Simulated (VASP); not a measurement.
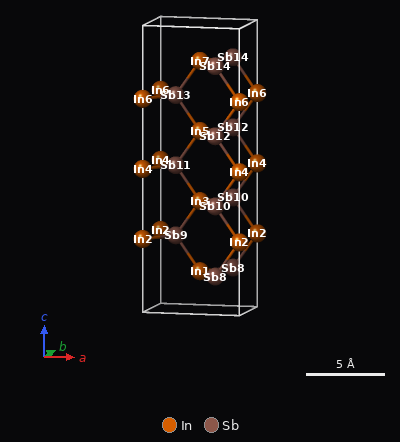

Fig. 1: The input geometry (ball-and-stick view of the cell of the calculation, seen slightly off an axis; atoms are numbered from 1 in the order of the input). An atom can appear more than once, as a periodic image. Near neighbours in the periodic cell (some may lie outside the picture): In has 3 Sb at 2.81 Å; In has 4 Sb at 2.81 Å; Sb has 3 In at 2.81 Å; Sb has 4 In at 2.81 Å.

# InSb: workfunction calculation (part 1 of 2)

- system: InSb (slab, 14 atoms in the cell)
- method: Kohn-Sham DFT of a periodic cell, PBEsol, VASP PAW PBE potentials, recommended, no spin polarisation (VASP 6.6.1)

The structure derives from an entry of the Crystallography Open Database.

INCAR
```
SYSTEM = InSb
PREC = Accurate ; ENCUT = 520
EDIFF = 1E-6 ; ISMEAR = 1
SIGMA = 0.1 ; LREAL = .FALSE.
LASPH = .TRUE. ; NELM = 60
ALGO = Fast ; ISIF = 2
LWAVE = .FALSE. ; LCHARG = .TRUE.
LDIPOL = .TRUE. ; IDIPOL = 3
DIPOL = 0.5 0.5 0.500 ; GGA = PS
LVHAR = .TRUE. ; LVACPOTAV = .TRUE.
KPAR = 8
```

KPOINTS
```
Automatic mesh
0
G
  6 8 1
  0 0 0
```

POSCAR
```
InSb
1.0
    6.4782000000      0.0000000000      0.0000000000
    0.0000000000      4.5807791500      0.0000000000
    0.0000000000      0.0000000000     18.7423374480
In Sb
7 7
Direct
    0.5000000000      0.5000000000      0.1333878449
    0.0000000000      0.0000000000      0.2555918965
    0.5000000000      0.5000000000      0.3777959483
    0.0000000000      0.0000000000      0.5000000000
    0.5000000000      0.5000000000      0.6222040517
    0.0000000000      1.0000000000      0.7444081035
    0.5000000000      0.5000000000      0.8666121551
    0.7500000000      0.0000000000      0.1333878449
    0.2500000000      0.5000000000      0.2555918965
    0.7500000000      0.0000000000      0.3777959483
    0.2500000000      0.5000000000      0.5000000000
    0.7500000000      1.0000000000      0.6222040517
    0.2500000000      0.5000000000      0.7444081035
    0.7500000000      0.0000000000      0.8666121551
```

Launched with:
```bash
cat potpaw_PBE.64/In_d/POTCAR potpaw_PBE.64/Sb/POTCAR > POTCAR
mpirun -np 8 vasp_std > vasp.out
```

OSZICAR
```
N       E                     dE             d eps       ncg     rms          rms(c)
DAV:   1     0.120862060141E+04    0.12086E+04   -0.52161E+04  3064   0.165E+03
DAV:   2     0.106036795689E+03   -0.11026E+04   -0.10734E+04  3168   0.427E+02
DAV:   3    -0.432078706599E+02   -0.14924E+03   -0.14494E+03  3476   0.185E+02
DAV:   4    -0.520045378448E+02   -0.87967E+01   -0.86926E+01  3416   0.468E+01
DAV:   5    -0.524403074293E+02   -0.43577E+00   -0.43505E+00  4008   0.966E+00    0.110E+01
RMM:   6    -0.510880152856E+02    0.13523E+01   -0.21234E+00  3407   0.654E+00    0.595E+00
RMM:   7    -0.509792266262E+02    0.10879E+00   -0.20227E+00  3456   0.411E+00    0.165E+00
RMM:   8    -0.509113445882E+02    0.67882E-01   -0.29313E-01  3424   0.339E+00    0.102E+00
RMM:   9    -0.509168254385E+02   -0.54809E-02   -0.95244E-02  4454   0.135E+00    0.768E-01
RMM:  10    -0.509134055500E+02    0.34199E-02   -0.22100E-02  4375   0.672E-01    0.476E-01
RMM:  11    -0.509146943526E+02   -0.12888E-02   -0.96214E-03  4495   0.320E-01    0.122E-01
RMM:  12    -0.509141865092E+02    0.50784E-03   -0.34778E-03  4059   0.238E-01    0.194E-01
RMM:  13    -0.509144830579E+02   -0.29655E-03   -0.11560E-03  4813   0.114E-01    0.136E-01
RMM:  14    -0.509145751310E+02   -0.92073E-04   -0.37342E-04  4204   0.646E-02    0.461E-02
RMM:  15    -0.509146050450E+02   -0.29914E-04   -0.20123E-04  4551   0.430E-02    0.712E-03
RMM:  16    -0.509146133125E+02   -0.82675E-05   -0.55658E-05  4350   0.224E-02    0.151E-02
RMM:  17    -0.509146154790E+02   -0.21665E-05   -0.96306E-06  3119   0.122E-02    0.129E-02
RMM:  18    -0.509146171655E+02   -0.16865E-05   -0.40606E-06  2494   0.856E-03    0.688E-03
RMM:  19    -0.509146176202E+02   -0.45470E-06   -0.34554E-06  2418   0.745E-03
   1 F= -.50914618E+02 E0= -.50915430E+02  d E =0.243677E-02
```

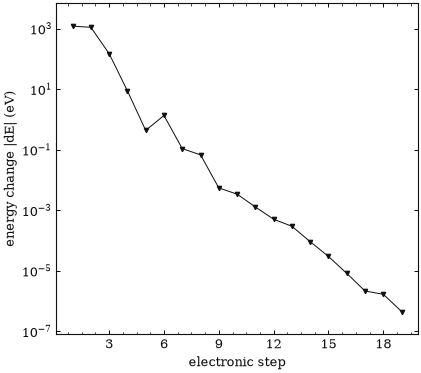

Fig. 2: Convergence of the self-consistent field: energy change |dE| against the electronic step. It takes 19 electronic steps. The density is held fixed in the first few steps, and dE rises again when its update begins.

Parts of OUTCAR
```
SYSTEM = InSb
   PREC = Accurate
   ENCUT = 520
   EDIFF = 1E-6
   ISMEAR = 1
   LREAL = .FALSE.
   LASPH = .TRUE.
   NELM = 60
   ISIF = 2
   GGA = PS

 ion  position               nearest neighbor table
   1  0.500  0.500  0.133-   9 2.81   8 2.81   8 2.81
   2  0.000  0.000  0.256-   8 2.81   9 2.81   9 2.81  10 2.81
   3  0.500  0.500  0.378-  11 2.81  10 2.81  10 2.81   9 2.81
   4  0.000  0.000  0.500-  10 2.81  12 2.81  11 2.81  11 2.81
   5  0.500  0.500  0.622-  11 2.81  12 2.81  12 2.81  13 2.81
   6  0.000  0.000  0.744-  14 2.81  13 2.81  13 2.81  12 2.81
   7  0.500  0.500  0.867-  13 2.81  14 2.81  14 2.81
   8  0.750  0.000  0.133-   2 2.81   1 2.81   1 2.81
   9  0.250  0.500  0.256-   1 2.81   2 2.81   2 2.81   3 2.81
  10  0.750  0.000  0.378-   4 2.81   3 2.81   3 2.81   2 2.81
  11  0.250  0.500  0.500-   3 2.81   5 2.81   4 2.81   4 2.81
  12  0.750  0.000  0.622-   4 2.81   5 2.81   5 2.81   6 2.81
  13  0.250  0.500  0.744-   7 2.81   6 2.81   6 2.81   5 2.81
  14  0.750  0.000  0.867-   6 2.81   7 2.81   7 2.81

  LATTYP: Found a simple orthorhombic cell.
 ALAT       =     4.5807791500
 B/A-ratio  =     1.4142135623
 C/A-ratio  =     4.0915173673

  Lattice vectors:

 A1 = (   0.0000000000,  -4.5807791500,   0.0000000000)
 A2 = (   6.4782000000,   0.0000000000,   0.0000000000)
 A3 = (   0.0000000000,   0.0000000000,  18.7423374480)

Analysis of symmetry for initial positions (statically):
=====================================================================
 Subroutine PRICEL returns:
 Original cell was already a primitive cell.

 Routine SETGRP: Setting up the symmetry group for a
 simple orthorhombic supercell.

 Subroutine GETGRP returns: Found  4 space group operations
 (whereof  4 operations were pure point group operations)
 out of a pool of  8 trial point group operations.

The static configuration has the point symmetry C_2v.

Analysis of symmetry for dynamics (positions and initial velocities):
=====================================================================
 Subroutine PRICEL returns:
 Original cell was already a primitive cell.

 Routine SETGRP: Setting up the symmetry group for a
 simple orthorhombic supercell.

 Subroutine GETGRP returns: Found  4 space group operations
 (whereof  4 operations were pure point group operations)
 out of a pool of  8 trial point group operations.

The dynamic configuration has the point symmetry C_2v.

 Subroutine INISYM returns: Found  4 space group operations
 (whereof  4 operations are pure point group operations),
 and found     1 'primitive' translations

----------------------------------------------------------------------------------------

                                     Primitive cell

  volume of cell :     556.1827

  direct lattice vectors                    reciprocal lattice vectors
     6.478200000  0.000000000  0.000000000     0.154363867  0.000000000  0.000000000
     0.000000000  4.580779150  0.000000000     0.000000000  0.218303474  0.000000000
     0.000000000  0.000000000 18.742337448     0.000000000  0.000000000  0.053355138

  length of vectors
     6.478200000  4.580779150 18.742337448     0.154363867  0.218303474  0.053355138

  position of ions in fractional coordinates (direct lattice)
     0.500000000  0.500000000  0.133387845
     0.000000000  0.000000000  0.255591897
     0.500000000  0.500000000  0.377795948
     0.000000000  0.000000000  0.500000000
     0.500000000  0.500000000  0.622204052
     0.000000000  0.000000000  0.744408103
     0.500000000  0.500000000  0.866612155
     0.750000000  0.000000000  0.133387845
     0.250000000  0.500000000  0.255591897
     0.750000000  0.000000000  0.377795948
     0.250000000  0.500000000  0.500000000
     0.750000000  0.000000000  0.622204052
     0.250000000  0.500000000  0.744408103
     0.750000000  0.000000000  0.866612155

  ion indices of the primitive-cell ions
   primitive index   ion index
                 1           1
                 2           2
                 3           3
                 4           4
                 5           5
                 6           6
                 7           7
                 8           8
                 9           9
                10          10
                11          11
                12          12
                13          13
                14          14

----------------------------------------------------------------------------------------

 KPOINTS: Automatic mesh

Automatic generation of k-mesh.
 Grid dimensions read from file:
 generate k-points for:    6    8    1

 Generating k-lattice:

  Cartesian coordinates                     Fractional coordinates (reciprocal lattice)
     0.025727311  0.000000000  0.000000000     0.166666667  0.000000000  0.000000000
     0.000000000  0.027287934  0.000000000     0.000000000  0.125000000  0.000000000
     0.000000000  0.000000000  0.053355138     0.000000000  0.000000000  1.000000000

  Length of vectors
     0.025727311  0.027287934  0.053355138

  Shift w.r.t. Gamma in fractional coordinates (k-lattice)
     0.000000000  0.000000000  0.000000000

 Subroutine IBZKPT returns following result:
 ===========================================

 Found     20 irreducible k-points:

 Following reciprocal coordinates:
            Coordinates               Weight
  0.000000  0.000000  0.000000      1.000000
  0.166667  0.000000  0.000000      2.000000
  0.333333  0.000000  0.000000      2.000000
  0.500000  0.000000  0.000000      1.000000
  0.000000  0.125000  0.000000      2.000000
  0.166667  0.125000  0.000000      4.000000
  0.333333  0.125000  0.000000      4.000000
  0.500000  0.125000  0.000000      2.000000
  0.000000  0.250000  0.000000      2.000000
  0.166667  0.250000  0.000000      4.000000
  0.333333  0.250000  0.000000      4.000000
  0.500000  0.250000  0.000000      2.000000
  0.000000  0.375000  0.000000      2.000000
  0.166667  0.375000  0.000000      4.000000
  0.333333  0.375000  0.000000      4.000000
  0.500000  0.375000  0.000000      2.000000
  0.000000  0.500000  0.000000      1.000000
  0.166667  0.500000  0.000000      2.000000
  0.333333  0.500000  0.000000      2.000000
  0.500000  0.500000  0.000000      1.000000
   k-points           NKPTS =     20   k-points in BZ     NKDIM =     20   number of bands    NBANDS=     75
   number of dos      NEDOS =    301   number of ions     NIONS =     14
   total plane-waves  NPLWV = 241920
   dimension x,y,z NGX =    48 NGY =   36 NGZ =  140
   dimension x,y,z NGXF=    96 NGYF=   72 NGZF=  280
   ions per type =               7   7
   NGX,Y,Z   is equivalent  to a cutoff of  12.32, 13.07, 12.42 a.u.
   NGXF,Y,Z  is equivalent  to a cutoff of  24.64, 26.13, 24.84 a.u.
 SYSTEM =  InSb
   PREC   = accura    normal or accurate (medium, high low for compatibility)
   ISTART =      0    job   : 0-new  1-cont  2-samecut
   ICHARG =      2    charge: 1-file 2-atom 10-const
   ISPIN  =      1    spin polarized calculation?
   LNONCOLLINEAR =      F non collinear calculations
   LSORBIT =      F    spin-orbit coupling
   LASPH  =      T    aspherical Exc in radial PAW
   ENCUT  =  520.0 eV  38.22 Ry    6.18 a.u.  12.05  8.52 34.85*2*pi/ulx,y,z
   NELM   =     60;   NELMIN=  2; NELMDL= -5     # of ELM steps
   EDIFF  = 0.1E-05   stopping-criterion for ELM
   LREAL  =      F    real-space projection
   EDIFFG = 0.1E-04   stopping-criterion for IOM
   NSW    =      0    number of steps for IOM
   IBRION =     -1    ionic relax: 0-MD 1-quasi-New 2-CG
   NFREE  =      0    steps in history (QN), initial steepest desc. (CG)
   ISIF   =      2    stress and relaxation
   ISYM   =      2    0-nonsym 1-usesym 2-fastsym
   POTIM  = 0.5000    time-step for ionic-motion
   TEBEG  =    0.0;   TEEND  =   0.0 temperature during run
   PSTRESS=    0.0 pullay stress
   NELECT =     126.0000    total number of electrons
   NUPDOWN=      -1.0000    fix difference up-down
   EMIN   =  10.00;   EMAX   =-10.00  energy-range for DOS
   EFERMI =   0.00;   METHOD = LEGACY
   ISMEAR =     1;   SIGMA  =   0.10  broadening in eV -4-tet -1-fermi 0-gaus
   EFERMI_NEDOS =   21; number of points for ismear=-14 and -15
   IALGO  =     68    algorithm
   IMIX   =      4    mixing-type and parameters
     AMIX     =   0.40;   BMIX     =  1.00
     AMIX_MAG =   1.60;   BMIX_MAG =  1.00
  volume/ion in A,a.u.               =      39.73       268.09
  Fermi-wavevector in a.u.,A,eV,Ry     =   0.997989  1.885926 13.551165  0.995983
  Thomas-Fermi vector in A             =   2.130183
   LORBIT       =      0    0 simple, 1 ext, 2 COOP (PROOUT), +10 PAW based schemes
   GGA     = PS    functional components
   LHFCALC =     F    Hartree Fock is set to
   AEXX    =    0.0000 exact exchange contribution
   IVDW    =     0    specifies the selected vdW correction
   LEPSILON=     F    determine dielectric tensor
   LRPA    =     F    only Hartree local field effects (RPA)
 non-spin polarized calculation
 RMM-DIIS sequential band-by-band and
 Methfessel and Paxton  Order N= 1 SIGMA  =   0.10
  energy-cutoff  :      520.00
  volume of cell :      556.18
 maximum number of plane-waves:     15048
   NGX = 25   NGY = 17   NGZ = 69

 number of electron     125.9999984 magnetization

 dipolmoment           0.000000      0.000000     -0.000000 electrons x Angstroem

 Free energy of the ion-electron system (eV)
  ---------------------------------------------------
  ext. energy  EPLUGINS =         0.00000000
  ---------------------------------------------------
  free energy    TOTEN  =       -50.91461762 eV

  energy without entropy =      -50.91705439  energy(sigma->0) =      -50.91542988

 E-fermi :   3.5999     XC(G=0):  -8.0243

 val. band max:        3.5993563216   @ k =   0.0000   0.1250   0.0000
 cond. band min:       3.6035333644   @ k =   0.3333   0.3750   0.0000
 fundamental gap:      0.0041770428
 Fermi energy:         3.5999334524

 k-point     1 :       0.0000    0.0000    0.0000
  band No.  band energies     occupation
      1     -11.0960      2.00000
      2     -11.0862      2.00000
      3     -11.0841      2.00000
      4     -11.0494      2.00000
      5     -11.0421      2.00000
      6     -11.0402      2.00000
      7     -11.0392      2.00000
      8     -11.0350      2.00000
      9     -11.0215      2.00000
     10     -11.0177      2.00000
     11     -10.9969      2.00000
     12     -10.9967      2.00000
     13     -10.9843      2.00000
     14     -10.9690      2.00000
     15     -10.9688      2.00000
     16     -10.9623      2.00000
     17     -10.9608      2.00000
     18     -10.9538      2.00000
     19     -10.9440      2.00000
     20     -10.9439      2.00000
     21     -10.9433      2.00000
     22     -10.9188      2.00000
     23     -10.9167      2.00000
     24     -10.9057      2.00000
     25     -10.9052      2.00000
     26     -10.9042      2.00000
     27     -10.9021      2.00000
     28     -10.8883      2.00000
     29     -10.8860      2.00000
     30     -10.8752      2.00000
     31     -10.8751      2.00000
     32     -10.8292      2.00000
     33     -10.8291      2.00000
     34     -10.8224      2.00000
     35     -10.8222      2.00000
     36      -7.0971      2.00000
     37      -6.7511      2.00000
     38      -6.2754      2.00000
     39      -5.6922      2.00000
     40      -5.3168      2.00000
     41      -5.1145      2.00000
     42      -5.0614      2.00000
     43      -2.3582      2.00000
     44      -2.1575      2.00000
     45      -1.7852      2.00000
     46      -1.1035      2.00000
     47      -0.0878      2.00000
     48       0.5364      2.00000
     49       0.6007      2.00000
     50       1.0953      2.00000
     51       1.2320      2.00000
     52       1.2375      2.00000
     53       1.3730      2.00000
     54       1.6951      2.00000
     55       2.1253      2.00000
     56       2.1673      2.00000
     57       2.3993      2.00000
     58       2.6586      2.00000
     59       2.7629      2.00000
     60       3.0806      2.00000
     61       3.4203      2.02916
     62       3.5215      1.97160
     63       3.6354      0.43968
     64       3.7128     -0.06769
     65       4.4082     -0.00000
     66       4.9011     -0.00000
     67       4.9529     -0.00000
     68       5.1710     -0.00000
     69       5.3858     -0.00000
     70       5.4295     -0.00000
     71       5.4540     -0.00000
     72       5.9018      0.00000
     73       6.0506      0.00000
     74       6.5981      0.00000
     75       6.6778      0.00000
```

The VASP run behind this took 2.5 min (wall time) on 8 MPI ranks of AMD EPYC 9R45 (Zen 5). The host was shared with other jobs.

Follow-up:

The output of the VASP run above holds a warning:

```
The minimum charge density times volume of the cell along the axis
of the dipole correction is larger 1E-1, which could mean that your
workfunction is not accurate as there is no field free region in
your cell. Please consider either increasing the size of your cell
along the dipole correction (vacuum dimension) or perhaps
increasing the precision of your calculation.
```

The vacuum is too thin. The density hasn't died away where the dipole correction puts its step in the potential, so the correction isn't reliable.

The run was repeated with 8 Å more vacuum around the slab, and nothing else changed.

The warning no longer appears.

|  | first run | second run |
| --- | --- | --- |
| energy per atom, σ → 0 (eV) | -3.6368 | -3.6395 |
| largest force on an atom (eV/Å) | 0.959 | 1.053 |

With the change the largest force rises by 0.094 eV/Å and the energy per atom falls by 0.0027 eV. As far as this setting goes, the second run's values are the better ones. The other settings are as before, and weren't tested. A separate warning, that VASP found no points to average the vacuum level over, does appear in the second run's output, so the level should be checked against the potential.

Both runs used VASP 6.6.1, the later one in a build with local bug fixes that don't change this comparison. The second took 50 min on one core of an Intel Xeon 6975P-C, on a shared host.
